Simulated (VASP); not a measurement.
**BAs: geometry relaxation (part 2 of 2)**

Continued. System: BAs (F-43m, 2 atoms in the cell). Method: Kohn-Sham DFT of a periodic cell, PBE, VASP PAW PBE potentials, recommended, no spin polarisation (VASP 6.6.1); cutoff 200 eV, 12×12×12 k-mesh, Gaussian smearing of 0.02 eV. The structure derives from an entry of the Crystallography Open Database.

Geometry of the input (Å; fractional positions):
```
-0.0000  2.3770  2.3770
2.3770  0.0000  2.3770
2.3770  2.3770  -0.0000
B  0.0000  0.0000  0.0000
As 0.2500  0.2500  0.2500
```

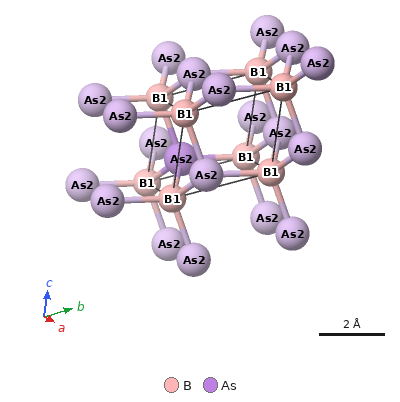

Figure 1. The geometry at step 1, counting from 0 (ball-and-stick view of the cell of the calculation, seen slightly off an axis; neighbours outside the cell are drawn fainter; atoms are numbered from 1 in the order of the input).

### Parts of OUTCAR, continued
```
   LEPSILON=     F    determine dielectric tensor
   LRPA    =     F    only Hartree local field effects (RPA)
 conjugate gradient relaxation of ions
 non-spin polarized calculation
 RMM-DIIS sequential band-by-band and
 Gauss-broadening in eV      SIGMA  =   0.02
  energy-cutoff  :      200.00
  volume of cell :       26.86
 maximum number of plane-waves:       190
   NGX =  7   NGY =  7   NGZ =  7

--------------------------------------- Ionic step        1  -------------------------------------------

 number of electron       7.9999991 magnetization

 Free energy of the ion-electron system (eV)
  ---------------------------------------------------
  ext. energy  EPLUGINS =         0.00000000
  ---------------------------------------------------
  free energy    TOTEN  =       -11.18395230 eV

  energy without entropy =      -11.18395230  energy(sigma->0) =      -11.18395230

------------------------ aborting loop because EDIFF is reached ----------------------------------------

  FORCE on cell =-STRESS in cart. coord.  units (eV):
  Direction    XX          YY          ZZ          XY          YZ          ZX
  --------------------------------------------------------------------------------------
  -------------------------------------------------------------------------------------
  Total       -0.0237862     -0.0237862     -0.0237862     -0.0000000     -0.0000000      0.0000000
  in kB       -1.4188262     -1.4188262     -1.4188262     -0.0000000     -0.0000000      0.0000000
  external PRESSURE =      -1.4188262 kB  Pullay stress =       0.0000000 kB

 VOLUME and BASIS-vectors are now :
 -----------------------------------------------------------------------------
  energy-cutoff  :      200.00
  volume of cell :       26.86
      direct lattice vectors                 reciprocal lattice vectors
     0.000000000  2.376980452  2.376980452    -0.210350910  0.210350910  0.210350910
     2.376980452  0.000000000  2.376980452     0.210350910 -0.210350910  0.210350910
     2.376980452  2.376980452  0.000000000     0.210350910  0.210350910 -0.210350910

 POSITION                                       TOTAL-FORCE (eV/Angst)
 -----------------------------------------------------------------------------------
      0.00000      0.00000      0.00000        -0.000000      0.000000     -0.000000
      1.18849      1.18849      1.18849         0.000000     -0.000000      0.000000
 -----------------------------------------------------------------------------------
    total drift:                                0.000000      0.000000     -0.000000

  FREE ENERGIE OF THE ION-ELECTRON SYSTEM (eV)
  ---------------------------------------------------
  free  energy   TOTEN  =       -11.1839522956 eV

  energy  without entropy=      -11.1839522956  energy(sigma->0) =      -11.18395230

--------------------------------------- Ionic step        2  -------------------------------------------

 number of electron       7.9999991 magnetization

------------------------ aborting loop because EDIFF is reached ----------------------------------------

  FORCE on cell =-STRESS in cart. coord.  units (eV):
  Direction    XX          YY          ZZ          XY          YZ          ZX
  --------------------------------------------------------------------------------------
  -------------------------------------------------------------------------------------
  Total        0.0224626      0.0224626      0.0224626     -0.0000000      0.0000000      0.0000000
  in kB        1.3421799      1.3421799      1.3421799     -0.0000000      0.0000000      0.0000000
  external PRESSURE =       1.3421799 kB  Pullay stress =       0.0000000 kB

 VOLUME and BASIS-vectors are now :
 -----------------------------------------------------------------------------
  energy-cutoff  :      200.00
  volume of cell :       26.81
      direct lattice vectors                 reciprocal lattice vectors
    -0.000000000  2.375616647  2.375616647    -0.210471669  0.210471669  0.210471669
     2.375616647 -0.000000000  2.375616647     0.210471669 -0.210471669  0.210471669
     2.375616647  2.375616647  0.000000000     0.210471669  0.210471669 -0.210471669

 POSITION                                       TOTAL-FORCE (eV/Angst)
 -----------------------------------------------------------------------------------
      2.37562      2.37562      4.75123         0.000000     -0.000000     -0.000000
      1.18781      1.18781      1.18781         0.000000      0.000000      0.000000
 -----------------------------------------------------------------------------------
    total drift:                                0.000000      0.000000     -0.000000

  FREE ENERGIE OF THE ION-ELECTRON SYSTEM (eV)
  ---------------------------------------------------
  free  energy   TOTEN  =       -11.1839555034 eV

  energy  without entropy=      -11.1839555034  energy(sigma->0) =      -11.18395550

--------------------------------------- Ionic step        3  -------------------------------------------

 number of electron       7.9999991 magnetization

 Free energy of the ion-electron system (eV)
  ---------------------------------------------------
  ext. energy  EPLUGINS =         0.00000000
  ---------------------------------------------------
  free energy    TOTEN  =       -11.18396372 eV

  energy without entropy =      -11.18396372  energy(sigma->0) =      -11.18396372

 E-fermi :   6.5116     XC(G=0): -10.6543

 val. band max:        6.3594011264   @ k =   0.0000   0.0000   0.0000
 cond. band min:       7.4733502734   @ k =   0.4167   0.4167   0.0000
 fundamental gap:      1.1139491471
 Fermi energy:         6.5115786082

 k-point     1 :       0.0000    0.0000    0.0000
  band No.  band energies     occupation
      1      -9.2533      2.00000
      2       6.3594      2.00000
      3       6.3594      2.00000
      4       6.3594      2.00000
      5       9.6417      0.00000
      6       9.6417      0.00000
      7       9.6417      0.00000
      8      11.1204      0.00000

 k-point     2 :       0.0833    0.0000    0.0000
  band No.  band energies     occupation
      1      -9.1371      2.00000
      2       5.2964      2.00000
      3       6.1358      2.00000
      4       6.1358      2.00000
      5       9.8071      0.00000
      6       9.9369      0.00000
      7       9.9369      0.00000
      8      11.7462      0.00000

 k-point     3 :       0.1667    0.0000    0.0000
  band No.  band energies     occupation
      1      -8.7923      2.00000
      2       3.3399      2.00000
      3       5.6620      2.00000
      4       5.6620      2.00000
      5       9.6775      0.00000
      6      10.5456      0.00000
      7      10.5456      0.00000
      8      13.1012      0.00000

 k-point     4 :       0.2500    0.0000    0.0000
  band No.  band energies     occupation
      1      -8.2328      2.00000
      2       1.3269      2.00000
      3       5.1918      2.00000
      4       5.1918      2.00000
      5       9.4393      0.00000
      6      11.0398      0.00000
      7      11.0398      0.00000
      8      14.3953      0.00000

 k-point     5 :       0.3333    0.0000    0.0000
  band No.  band energies     occupation
      1      -7.5013      2.00000
      2      -0.5107      2.00000
      3       4.8213      2.00000
      4       4.8213      2.00000
      5       9.2270      0.00000
      6      11.2155      0.00000
      7      11.2155      0.00000
      8      15.1245      0.00000

 [... the levels of 18 k-points are left out ...]

 k-point    24 :      -0.4167    0.1667    0.0000
  band No.  band energies     occupation
      1      -6.0076      2.00000
      2      -2.2082      2.00000
      3       2.3268      2.00000
      4       3.9728      2.00000
      5       9.5895      0.00000
      6      11.9410      0.00000
      7      12.4416      0.00000
      8      15.7067      0.00000

 [... further k-points ...]

------------------------ aborting loop because EDIFF is reached ----------------------------------------

  FORCE on cell =-STRESS in cart. coord.  units (eV):
  Direction    XX          YY          ZZ          XY          YZ          ZX
  --------------------------------------------------------------------------------------
  -------------------------------------------------------------------------------------
  Total        0.0014913      0.0014913      0.0014913      0.0000000      0.0000000      0.0000000
  in kB        0.0890397      0.0890397      0.0890397      0.0000000      0.0000000      0.0000000
  external PRESSURE =       0.0890397 kB  Pullay stress =       0.0000000 kB

 VOLUME and BASIS-vectors are now :
 -----------------------------------------------------------------------------
  energy-cutoff  :      200.00
  volume of cell :       26.83
      direct lattice vectors                 reciprocal lattice vectors
    -0.000000000  2.376226467  2.376226467    -0.210417655  0.210417655  0.210417655
     2.376226467 -0.000000000  2.376226467     0.210417655 -0.210417655  0.210417655
     2.376226467  2.376226467  0.000000000     0.210417655  0.210417655 -0.210417655

 POSITION                                       TOTAL-FORCE (eV/Angst)
 -----------------------------------------------------------------------------------
      0.00000      0.00000      0.00000         0.000000     -0.000000      0.000000
      1.18811      1.18811      1.18811        -0.000000      0.000000     -0.000000
 -----------------------------------------------------------------------------------
    total drift:                                0.000000      0.000000     -0.000000

  FREE ENERGIE OF THE ION-ELECTRON SYSTEM (eV)
  ---------------------------------------------------
  free  energy   TOTEN  =       -11.1839637183 eV

  energy  without entropy=      -11.1839637183  energy(sigma->0) =      -11.18396372

 reached required accuracy - stopping structural energy minimisation
```

### CONTCAR
```
BAs
   1.00000000000000
    -0.0000000000000000    2.3762264671823194    2.3762264671823194
     2.3762264671823194   -0.0000000000000000    2.3762264671823194
     2.3762264671823194    2.3762264671823194    0.0000000000000000
  B               As
     1     1
Direct
     0.0000000000000000    0.0000000000000000    0.0000000000000000
     0.2500000000000000    0.2500000000000000    0.2500000000000000

  0.00000000E+00  0.00000000E+00  0.00000000E+00
  0.00000000E+00  0.00000000E+00  0.00000000E+00
```

### Trajectory as extended XYZ (Å, eV, eV/Å), 3 frames, from step=0 to step=2
```
2
Lattice="0.0000 2.3770 2.3770 2.3770 0.0000 2.3770 2.3770 2.3770 0.0000" Properties=species:S:1:pos:R:3:forces:R:3 step=0 energy=-11.18395
B     0.0000    0.0000    0.0000    0.0000   0.0000   0.0000
As    1.1885    1.1885    1.1885    0.0000   0.0000   0.0000
2
Lattice="-0.0000 2.3756 2.3756 2.3756 -0.0000 2.3756 2.3756 2.3756 0.0000" Properties=species:S:1:pos:R:3:forces:R:3 step=1 energy=-11.18396
B     2.3756    2.3756    4.7512    0.0000   0.0000   0.0000
As    1.1878    1.1878    1.1878    0.0000   0.0000   0.0000
2
Lattice="-0.0000 2.3762 2.3762 2.3762 -0.0000 2.3762 2.3762 2.3762 0.0000" Properties=species:S:1:pos:R:3:forces:R:3 step=2 energy=-11.18396
B     0.0000    0.0000    0.0000    0.0000   0.0000   0.0000
As    1.1881    1.1881    1.1881    0.0000   0.0000   0.0000
```

### Key numbers

- outcome: converged
- space group (tolerance 0.01 Å): F-43m (216)
- electrons treated: 8
- free energy: −11.1840 eV
- gap on the k-point mesh: 1.11 eV
- pressure: 0.01 GPa
- final volume: 26.83 Å³
- largest force (length of the vector) at the end: under 0.001 eV/Å
- final cell: a = 3.360 Å, b = 3.360 Å, c = 3.360 Å, α = 60.00°, β = 60.00°, γ = 60.00°
- wall time: 3.7 s
- peak memory: 0.12 GiB

Hardware: one MPI rank of Intel Xeon 6975P-C (Granite Rapids). The host was shared with other jobs.

Checking the settings:

There is a fault in the input of the VASP run above. ENCUT = 200 eV lies below the default cutoff (ENMAX) of the B potential. An incomplete basis shows most in the stress, where it acts as a false pressure (Pulay stress), and so also in a relaxed cell. The usual choice for stresses is about 1.3 times the largest ENMAX.

The run was repeated with this line in the INCAR, and nothing else changed:

```
ENCUT = 420
```

|  | first run | second run |
| --- | --- | --- |
| relaxed volume per atom (Å³) | 13.42 | 13.97 |
| relaxed length of the first cell vector (Å) | 3.360 | 3.406 |
| gap on the k mesh (eV) | 1.11 | 1.21 |

With the change the relaxed volume per atom grows by 0.55 Å³ (4.1 %) and the gap rises by 0.10 eV. As far as this setting goes, the second run's values are the better ones. The other settings and the input cell are as before, and weren't tested.

Both runs used VASP 6.6.1, the later one in a build with local bug fixes that don't change this comparison. The second took 17 s on one core of an Intel Xeon Platinum 8259CL, on a shared host.

Launch command:

```sh
cat potpaw_PBE.64/B/POTCAR potpaw_PBE.64/As/POTCAR > POTCAR
mpirun -np 1 vasp_std > vasp.out
```
